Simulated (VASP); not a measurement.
Run report: BN, geometry relaxation (part 2 of 2)

The same run, continued: BN (P6₃/mmc, 4 atoms in the cell); Kohn-Sham DFT of a periodic cell, LDA, VASP PAW LDA potentials, recommended, no spin polarisation (VASP 6.6.1); cutoff 350 eV, 9×9×4 k-mesh, Gaussian smearing of 0.02 eV. The structure derives from an entry of the Crystallography Open Database.

Geometry of the input (Å; fractional positions):
```
2.4753  -0.0000  -0.0000
-1.2377  2.1437  0.0000
0.0000  0.0000  5.9324
B  0.3333  0.6667  0.2500
B  0.6667  0.3333  0.7500
N  0.3333  0.6667  0.7500
N  0.6667  0.3333  0.2500
```

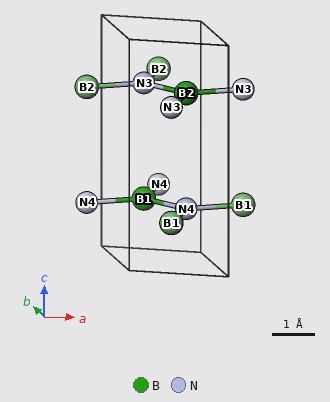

Figure 1. The geometry at step 3, counting from 0 (ball-and-stick view of the cell of the calculation, seen slightly off an axis; neighbours outside the cell are drawn fainter; atoms are numbered from 1 in the order of the input).

## Parts of OUTCAR, continued
```
 -----------------------------------------------------------------------------
  energy-cutoff  :      350.00
  volume of cell :       31.48
      direct lattice vectors                 reciprocal lattice vectors
     2.475336656  0.000000000  0.000000000     0.403985453  0.233241111  0.000000000
    -1.237668328  2.143704422  0.000000000     0.000000000  0.466482221  0.000000000
     0.000000000  0.000000000  5.932398035     0.000000000  0.000000000  0.168565898

 POSITION                                       TOTAL-FORCE (eV/Angst)
 -----------------------------------------------------------------------------------
     -0.00000      1.42914      1.48310        -0.000000      0.000000      0.000000
      1.23767      0.71457      4.44930         0.000000      0.000000      0.000000
     -0.00000      1.42914      4.44930         0.000000      0.000000      0.000000
      1.23767      0.71457      1.48310        -0.000000     -0.000000      0.000000
 -----------------------------------------------------------------------------------
    total drift:                               -0.000002      0.000001      0.000000

  FREE ENERGIE OF THE ION-ELECTRON SYSTEM (eV)
  ---------------------------------------------------
  free  energy   TOTEN  =       -38.5100574252 eV

  energy  without entropy=      -38.5100574252  energy(sigma->0) =      -38.51005743

--------------------------------------- Ionic step        2  -------------------------------------------

 number of electron      16.0000003 magnetization

------------------------ aborting loop because EDIFF is reached ----------------------------------------

  FORCE on cell =-STRESS in cart. coord.  units (eV):
  Direction    XX          YY          ZZ          XY          YZ          ZX
  --------------------------------------------------------------------------------------
  -------------------------------------------------------------------------------------
  Total        1.8932742      1.8932742     -0.9172059     -0.0000000      0.0000000      0.0000000
  in kB      100.3318998    100.3318994    -48.6062785     -0.0000000      0.0000000      0.0000000
  external PRESSURE =      50.6858402 kB  Pullay stress =       0.0000000 kB

 VOLUME and BASIS-vectors are now :
 -----------------------------------------------------------------------------
  energy-cutoff  :      350.00
  volume of cell :       30.23
      direct lattice vectors                 reciprocal lattice vectors
     2.453725394  0.000000000  0.000000000     0.407543567  0.235295389 -0.000000000
    -1.226862697  2.124988521 -0.000000000    -0.000000000  0.470590777 -0.000000000
     0.000000000  0.000000000  5.798324630    -0.000000000  0.000000000  0.172463610

 POSITION                                       TOTAL-FORCE (eV/Angst)
 -----------------------------------------------------------------------------------
     -0.00000      1.41666      1.44958         0.000000      0.000000     -0.000000
      1.22686      0.70833      4.34874        -0.000000     -0.000000      0.000000
     -0.00000      1.41666      4.34874         0.000000      0.000000     -0.000000
      1.22686      0.70833      1.44958        -0.000000     -0.000000      0.000000
 -----------------------------------------------------------------------------------
    total drift:                               -0.000002      0.000001      0.000000

  FREE ENERGIE OF THE ION-ELECTRON SYSTEM (eV)
  ---------------------------------------------------
  free  energy   TOTEN  =       -38.5316994243 eV

  energy  without entropy=      -38.5316994243  energy(sigma->0) =      -38.53169942

--------------------------------------- Ionic step        3  -------------------------------------------

 number of electron      16.0000003 magnetization

------------------------ aborting loop because EDIFF is reached ----------------------------------------

  FORCE on cell =-STRESS in cart. coord.  units (eV):
  Direction    XX          YY          ZZ          XY          YZ          ZX
  --------------------------------------------------------------------------------------
  -------------------------------------------------------------------------------------
  Total        1.4180114      1.4180114     -1.0873051     -0.0000000      0.0000000      0.0000000
  in kB       74.6005298     74.6005295    -57.2023168     -0.0000000      0.0000000      0.0000000
  external PRESSURE =      30.6662475 kB  Pullay stress =       0.0000000 kB

 VOLUME and BASIS-vectors are now :
 -----------------------------------------------------------------------------
  energy-cutoff  :      350.00
  volume of cell :       30.45
      direct lattice vectors                 reciprocal lattice vectors
     2.457595266  0.000000000  0.000000000     0.406901826  0.234924879 -0.000000000
    -1.228797633  2.128339928 -0.000000000    -0.000000000  0.469849758 -0.000000000
     0.000000000  0.000000000  5.822332802    -0.000000000  0.000000000  0.171752463

 POSITION                                       TOTAL-FORCE (eV/Angst)
 -----------------------------------------------------------------------------------
     -0.00000      1.41889      1.45558        -0.000000      0.000000      0.000000
      1.22880      0.70945      4.36675         0.000000     -0.000000      0.000000
     -0.00000      1.41889      4.36675         0.000000     -0.000000      0.000000
      1.22880      0.70945      1.45558        -0.000000      0.000000      0.000000
 -----------------------------------------------------------------------------------
    total drift:                               -0.000002      0.000001      0.000000

  FREE ENERGIE OF THE ION-ELECTRON SYSTEM (eV)
  ---------------------------------------------------
  free  energy   TOTEN  =       -38.5327790936 eV

  energy  without entropy=      -38.5327790936  energy(sigma->0) =      -38.53277909

--------------------------------------- Ionic step        4  -------------------------------------------

 number of electron      16.0000000 magnetization

------------------------ aborting loop because EDIFF is reached ----------------------------------------

  FORCE on cell =-STRESS in cart. coord.  units (eV):
  Direction    XX          YY          ZZ          XY          YZ          ZX
  --------------------------------------------------------------------------------------
  -------------------------------------------------------------------------------------
  Total        0.7399990      0.7399990     -0.5726032     -0.0000000      0.0000000      0.0000000
  in kB       39.3180947     39.3180945    -30.4239139     -0.0000000      0.0000000      0.0000000
  external PRESSURE =      16.0707584 kB  Pullay stress =       0.0000000 kB

 VOLUME and BASIS-vectors are now :
 -----------------------------------------------------------------------------
  energy-cutoff  :      350.00
  volume of cell :       30.15
      direct lattice vectors                 reciprocal lattice vectors
     2.464487303  0.000000000 -0.000000000     0.405763908  0.234267902 -0.000000000
    -1.232243651  2.134308607 -0.000000000    -0.000000000  0.468535804 -0.000000000
     0.000000000  0.000000000  5.732782391    -0.000000000  0.000000000  0.174435367

 POSITION                                       TOTAL-FORCE (eV/Angst)
 -----------------------------------------------------------------------------------
     -0.00000      1.42287      1.43320         0.000000     -0.000000     -0.000000
      1.23224      0.71144      4.29959         0.000000      0.000000      0.000000
     -0.00000      1.42287      4.29959        -0.000000      0.000000     -0.000000
      1.23224      0.71144      1.43320         0.000000     -0.000000      0.000000
 -----------------------------------------------------------------------------------
    total drift:                               -0.000002      0.000001      0.000000

  FREE ENERGIE OF THE ION-ELECTRON SYSTEM (eV)
  ---------------------------------------------------
  free  energy   TOTEN  =       -38.5516663510 eV

  energy  without entropy=      -38.5516663510  energy(sigma->0) =      -38.55166635

--------------------------------------- Ionic step        5  -------------------------------------------

 number of electron      15.9999995 magnetization

------------------------ aborting loop because EDIFF is reached ----------------------------------------

  FORCE on cell =-STRESS in cart. coord.  units (eV):
  Direction    XX          YY          ZZ          XY          YZ          ZX
  --------------------------------------------------------------------------------------
  -------------------------------------------------------------------------------------
  Total        0.0583355      0.0583355     -0.0466174     -0.0000000     -0.0000000      0.0000000
  in kB        3.1321472      3.1321472     -2.5029795     -0.0000000     -0.0000000      0.0000000
  external PRESSURE =       1.2537716 kB  Pullay stress =       0.0000000 kB

 VOLUME and BASIS-vectors are now :
 -----------------------------------------------------------------------------
  energy-cutoff  :      350.00
  volume of cell :       29.84
      direct lattice vectors                 reciprocal lattice vectors
     2.471588867  0.000000000 -0.000000000     0.404598035  0.233594785 -0.000000000
    -1.235794434  2.140458742 -0.000000000    -0.000000000  0.467189570 -0.000000000
     0.000000000  0.000000000  5.640509516     0.000000000  0.000000000  0.177288948

 POSITION                                       TOTAL-FORCE (eV/Angst)
 -----------------------------------------------------------------------------------
     -0.00000      1.42697      1.41013        -0.000000      0.000000      0.000000
      1.23579      0.71349      4.23038         0.000000     -0.000000      0.000000
     -0.00000      1.42697      4.23038         0.000000      0.000000      0.000000
      1.23579      0.71349      1.41013         0.000000     -0.000000      0.000000
 -----------------------------------------------------------------------------------
    total drift:                               -0.000002      0.000001      0.000000

  FREE ENERGIE OF THE ION-ELECTRON SYSTEM (eV)
  ---------------------------------------------------
  free  energy   TOTEN  =       -38.5589761873 eV

  energy  without entropy=      -38.5589761873  energy(sigma->0) =      -38.55897619

--------------------------------------- Ionic step        6  -------------------------------------------

 number of electron      15.9999994 magnetization

 Free energy of the ion-electron system (eV)
  ---------------------------------------------------
  ext. energy  EPLUGINS =         0.00000000
  ---------------------------------------------------
  free energy    TOTEN  =       -38.55902570 eV

  energy without entropy =      -38.55902570  energy(sigma->0) =      -38.55902570

 E-fermi :   4.1286     XC(G=0): -11.6245

 val. band max:        3.9764299922   @ k =   0.3333   0.2222   0.0000
 cond. band min:       7.9985382732   @ k =   0.4444   0.1111   0.2500
 fundamental gap:      4.0221082810
 Fermi energy:         4.1286029761

 k-point     1 :       0.0000    0.0000    0.0000
  band No.  band energies     occupation
      1     -14.3329      2.00000
      2     -13.3775      2.00000
      3      -3.6256      2.00000
      4       0.8363      2.00000
      5       2.4909      2.00000
      6       2.4909      2.00000
      7       2.6575      2.00000
      8       2.6575      2.00000
      9      10.4013      0.00000
     10      15.4406      0.00000
     11      15.4406      0.00000
     12      15.8511      0.00000

 k-point     2 :       0.1111    0.0000    0.0000
  band No.  band energies     occupation
      1     -14.0784      2.00000
      2     -13.1451      2.00000
      3      -3.2769      2.00000
      4       1.1271      2.00000
      5       1.5233      2.00000
      6       1.7142      2.00000
      7       2.0199      2.00000
      8       2.2111      2.00000
      9      10.8229      0.00000
     10      15.1867      0.00000
     11      15.6273      0.00000
     12      15.8228      0.00000

 k-point     3 :       0.2222    0.0000    0.0000
  band No.  band energies     occupation
      1     -13.3365      2.00000
      2     -12.4754      2.00000
      3      -2.2553      2.00000
      4      -0.7345      2.00000
      5      -0.4608      2.00000
      6       1.0294      2.00000
      7       1.2481      2.00000
      8       1.9429      2.00000
      9      11.8076      0.00000
     10      13.4022      0.00000
     11      14.4052      0.00000
     12      14.6356      0.00000

 k-point     4 :       0.3333    0.0000    0.0000
  band No.  band energies     occupation
      1     -12.2023      2.00000
      2     -11.4892      2.00000
      3      -3.2208      2.00000
      4      -2.8786      2.00000
      5      -0.6519      2.00000
      6       0.1138      2.00000
      7       0.3588      2.00000
      8       3.0692      2.00000
      9      10.3260      0.00000
     10      12.5232      0.00000
     11      12.9975      0.00000
     12      14.1655      0.00000

 k-point     5 :       0.4444    0.0000    0.0000
  band No.  band energies     occupation
      1     -11.0207      2.00000
      2     -10.6311      2.00000
      3      -4.9852      2.00000
      4      -4.7287      2.00000
      5      -0.3971      2.00000
      6      -0.1387      2.00000
      7       1.1486      2.00000
      8       3.7478      2.00000
      9       8.1675      0.00000
     10      10.8143      0.00000
     11      13.8689      0.00000
     12      13.9229      0.00000

 [... the levels of 18 k-points are left out ...]

 k-point    24 :       0.3333    0.3333    0.2500
  band No.  band energies     occupation
      1     -10.0020      2.00000
      2     -10.0020      2.00000
      3      -4.5375      2.00000
      4      -4.1584      2.00000
      5      -3.2830      2.00000
      6      -3.2830      2.00000
      7       3.5788      2.00000
      8       3.5788      2.00000
      9       8.8019      0.00000
     10       8.8019      0.00000
     11      14.2789      0.00000
     12      17.2722      0.00000

 [... further k-points ...]

------------------------ aborting loop because EDIFF is reached ----------------------------------------

  FORCE on cell =-STRESS in cart. coord.  units (eV):
  Direction    XX          YY          ZZ          XY          YZ          ZX
  --------------------------------------------------------------------------------------
  -------------------------------------------------------------------------------------
  Total       -0.0008131     -0.0008131     -0.0010753      0.0000000     -0.0000000      0.0000000
  in kB       -0.0436971     -0.0436971     -0.0577863      0.0000000     -0.0000000      0.0000000
  external PRESSURE =      -0.0483935 kB  Pullay stress =       0.0000000 kB

 VOLUME and BASIS-vectors are now :
 -----------------------------------------------------------------------------
  energy-cutoff  :      350.00
  volume of cell :       29.81
      direct lattice vectors                 reciprocal lattice vectors
     2.472211317  0.000000000 -0.000000000     0.404496166  0.233535971 -0.000000000
    -1.236105659  2.140997800 -0.000000000    -0.000000000  0.467071942 -0.000000000
     0.000000000  0.000000000  5.632421829     0.000000000  0.000000000  0.177543520

 POSITION                                       TOTAL-FORCE (eV/Angst)
 -----------------------------------------------------------------------------------
     -0.00000      1.42733      1.40811         0.000000     -0.000000      0.000000
      1.23611      0.71367      4.22432        -0.000000      0.000000      0.000000
     -0.00000      1.42733      4.22432         0.000000      0.000000      0.000000
      1.23611      0.71367      1.40811        -0.000000     -0.000000      0.000000
 -----------------------------------------------------------------------------------
    total drift:                               -0.000002      0.000001      0.000000

  FREE ENERGIE OF THE ION-ELECTRON SYSTEM (eV)
  ---------------------------------------------------
  free  energy   TOTEN  =       -38.5590257015 eV

  energy  without entropy=      -38.5590257015  energy(sigma->0) =      -38.55902570

 reached required accuracy - stopping structural energy minimisation
```

## CONTCAR
```
BN
   1.00000000000000
     2.4722113171242439    0.0000000000000872   -0.0000000000000000
    -1.2361056586119832    2.1409977996174336   -0.0000000000000000
     0.0000000000000000    0.0000000000000000    5.6324218293190489
  B               N
     2     2
Direct
     0.3333333300000021    0.6666666699999979    0.2500000000000000
     0.6666666699999979    0.3333333300000021    0.7500000000000000
     0.3333333300000021    0.6666666699999979    0.7500000000000000
     0.6666666699999979    0.3333333300000021    0.2500000000000000

  0.00000000E+00  0.00000000E+00  0.00000000E+00
  0.00000000E+00  0.00000000E+00  0.00000000E+00
  0.00000000E+00  0.00000000E+00  0.00000000E+00
  0.00000000E+00  0.00000000E+00  0.00000000E+00
```

## Trajectory as extended XYZ (Å, eV, eV/Å), 6 frames, from step=0 to step=5
```
4
Lattice="2.4753 0.0000 0.0000 -1.2377 2.1437 0.0000 0.0000 0.0000 5.9324" Properties=species:S:1:pos:R:3:forces:R:3 step=0 energy=-38.51006
B     0.0000    1.4291    1.4831    0.0000   0.0000   0.0000
B     1.2377    0.7146    4.4493    0.0000   0.0000   0.0000
N     0.0000    1.4291    4.4493    0.0000   0.0000   0.0000
N     1.2377    0.7146    1.4831    0.0000   0.0000   0.0000
4
Lattice="2.4537 0.0000 0.0000 -1.2269 2.1250 -0.0000 0.0000 0.0000 5.7983" Properties=species:S:1:pos:R:3:forces:R:3 step=1 energy=-38.53170
B     0.0000    1.4167    1.4496    0.0000   0.0000   0.0000
B     1.2269    0.7083    4.3487    0.0000   0.0000   0.0000
N     0.0000    1.4167    4.3487    0.0000   0.0000   0.0000
N     1.2269    0.7083    1.4496    0.0000   0.0000   0.0000
4
Lattice="2.4576 0.0000 0.0000 -1.2288 2.1283 -0.0000 0.0000 0.0000 5.8223" Properties=species:S:1:pos:R:3:forces:R:3 step=2 energy=-38.53278
B     0.0000    1.4189    1.4556    0.0000   0.0000   0.0000
B     1.2288    0.7094    4.3667    0.0000   0.0000   0.0000
N     0.0000    1.4189    4.3667    0.0000   0.0000   0.0000
N     1.2288    0.7094    1.4556    0.0000   0.0000   0.0000
4
Lattice="2.4645 0.0000 -0.0000 -1.2322 2.1343 -0.0000 0.0000 0.0000 5.7328" Properties=species:S:1:pos:R:3:forces:R:3 step=3 energy=-38.55167
B     0.0000    1.4229    1.4332    0.0000   0.0000   0.0000
B     1.2322    0.7114    4.2996    0.0000   0.0000   0.0000
N     0.0000    1.4229    4.2996    0.0000   0.0000   0.0000
N     1.2322    0.7114    1.4332    0.0000   0.0000   0.0000
4
Lattice="2.4716 0.0000 -0.0000 -1.2358 2.1405 -0.0000 0.0000 0.0000 5.6405" Properties=species:S:1:pos:R:3:forces:R:3 step=4 energy=-38.55898
B     0.0000    1.4270    1.4101    0.0000   0.0000   0.0000
B     1.2358    0.7135    4.2304    0.0000   0.0000   0.0000
N     0.0000    1.4270    4.2304    0.0000   0.0000   0.0000
N     1.2358    0.7135    1.4101    0.0000   0.0000   0.0000
4
Lattice="2.4722 0.0000 -0.0000 -1.2361 2.1410 -0.0000 0.0000 0.0000 5.6324" Properties=species:S:1:pos:R:3:forces:R:3 step=5 energy=-38.55903
B     0.0000    1.4273    1.4081    0.0000   0.0000   0.0000
B     1.2361    0.7137    4.2243    0.0000   0.0000   0.0000
N     0.0000    1.4273    4.2243    0.0000   0.0000   0.0000
N     1.2361    0.7137    1.4081    0.0000   0.0000   0.0000
```

## Results in brief

| quantity | value |
| --- | --- |
| outcome | converged |
| space group (tolerance 0.01 Å) | P6₃/mmc (194) |
| electrons treated | 16 |
| free energy | −38.5590 eV |
| Fermi energy | 4.129 eV |
| gap on the k-point mesh | 4.02 eV |
| pressure | 0.00 GPa |
| final volume | 29.81 Å³ |
| largest force (length of the vector) at the end | under 0.001 eV/Å |
| final cell | a = 2.472 Å, b = 2.472 Å, c = 5.632 Å, α = 90.00°, β = 90.00°, γ = 120.00° |
| wall time | 9 s |
| peak memory | 0.11 GiB |

## Notes

The volume changed by more than 5 % on the plane waves of the start, so the result carries a basis error; a second relaxation from the end is advised.

Hardware used: one MPI rank of Intel Xeon 6975P-C (Granite Rapids). The host was shared with other jobs.

Follow-up:

There is a fault in the input of the VASP run above. ENCUT = 350 eV lies below the default cutoff (ENMAX) of the N potential. An incomplete basis shows most in the stress, where it acts as a false pressure (Pulay stress), and so also in a relaxed cell. The usual choice for stresses is about 1.3 times the largest ENMAX.

So the calculation was run again with this line in the INCAR, and nothing else changed:

```
ENCUT = 520
```

|  | first run | second run |
| --- | --- | --- |
| relaxed volume per atom (Å³) | 7.45 | 8.52 |
| relaxed length of the first cell vector (Å) | 2.472 | 2.491 |
| relaxed length of the third cell vector (Å) | 5.632 | 6.348 |
| gap on the k mesh (eV) | 4.02 | 4.19 |

With the change the relaxed volume per atom grows by 1.07 Å³ (14 %) and the gap rises by 0.17 eV. As far as this setting goes, the second run's values are the better ones. But the second run ends far from its input cell, whose plane waves it kept, so it should be relaxed again from there. The other settings and the input cell are as before, and weren't tested.

Both runs used VASP 6.6.1, the later one in a build with local bug fixes that don't change this comparison. The second took 24 s on one core of an Intel Xeon 6975P-C, on a shared host.

The run was launched with:

```sh
cat potpaw_LDA.64/B/POTCAR potpaw_LDA.64/N/POTCAR > POTCAR
mpirun -np 1 vasp_std > vasp.out
```
